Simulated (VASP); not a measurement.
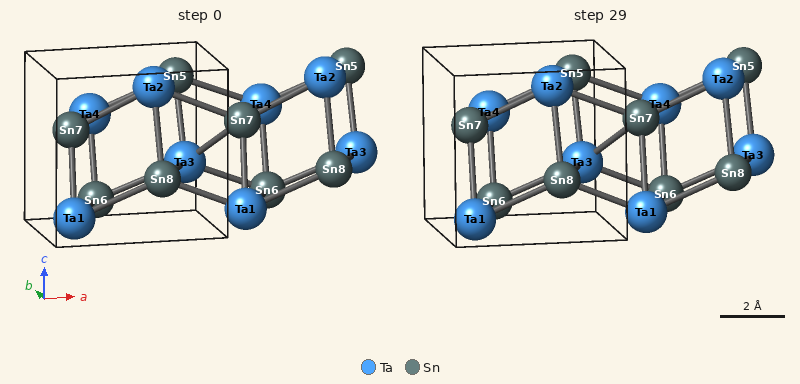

The structure of solid TaSn (a generated structure, set up in P1) before (left) and after (right) a relaxation, at one scale.

A ball-and-stick model of the cell of the calculation, repeated 2 × 1 × 1 with one cell outlined, seen slightly off an axis.

The run lets cell and atoms move.

All numbers below come from VASP, Kohn-Sham DFT of a periodic cell, PBE, VASP PAW PBE potentials, recommended.

The input:
```
SYSTEM = TaSn
ALGO = Fast
EDIFF = 1E-5
EDIFFG = -0.03
ENCUT = 520
GGA = PE
IBRION = 2
ISIF = 3
ISMEAR = 0
ISYM = 0
KPAR = 4
LASPH = .True.
LCHARG = .False.
LREAL = Auto
LWAVE = .False.
NELM = 80
NSW = 110
PREC = Normal
SIGMA = 0.15
```

Launched with:
```bash
cat potpaw_PBE.64/Ta_pv/POTCAR potpaw_PBE.64/Sn_d/POTCAR > POTCAR
mpirun -np 4 vasp_std > vasp.out
```

Summarise the run.

Answer. The energy falls by 43.9 meV per atom in 29 geometry steps. Largest force component: 1.1 eV/Å at the start, 0.02 eV/Å at the end. Pressure: 1.93 GPa at the start and −0.12 GPa at the end. Sn7 moves most relative to the cell: 0.12 Å along [1 3 2]. Largest moves by element: Sn 0.12 Å, Ta 0.06 Å. The volume changes by +0.7 %, with a 5.463 → 5.453 Å (−0.2 %), b 5.506 → 5.452 Å (−1.0 %), c 5.355 → 5.451 Å (+1.8 %), α 90.8° → 90.0°, β 88.5° → 90.0°. Among the contacts that change: Ta1–Sn7 2.836 → 3.018 Å, Ta1–Sn6 3.161 → 3.021 Å, Ta4–Sn6 2.748 → 2.886 Å, Ta3–Sn8 3.154 → 3.019 Å. Within 0.06 Å the space group is P1 at the start and P2_13 at the end; at a tighter tolerance it can be lower.

Time and hardware: the PBE cell relaxation behind this (8 atoms in its input) took 17 min on 4 MPI ranks of Intel Xeon Platinum 8259CL (Skylake/Cascade Lake). The host was shared with other jobs.

Checking the settings:

The output of the VASP run above holds a warning:

```
You have a (more or less) 'small supercell' and for smaller cells
it is recommended to use the reciprocal-space projection scheme!
The real-space optimization is not efficient for small cells and it
is also less accurate ...
Therefore, set LREAL=.FALSE. in the INCAR file.
```

LREAL = Auto evaluates the projectors on a real-space grid. That approximation is meant to save time in large cells, and LREAL = .FALSE. avoids its error.

So the calculation was run again with this line in the INCAR, and nothing else changed:

```
LREAL = .FALSE.
```

The warning no longer appears.

|  | first run | second run |
| --- | --- | --- |
| relaxed length of the first cell vector (Å) | 5.453 | 5.450 |
| relaxed length of the second cell vector (Å) | 5.452 | 5.447 |
| relaxed length of the third cell vector (Å) | 5.451 | 5.455 |

Here the values hardly move, which could only be known by checking.

Both runs used VASP 6.6.1, the later one in a build with local bug fixes. The second took 22 min on one core of an Intel Xeon 6975P-C, on a shared host.
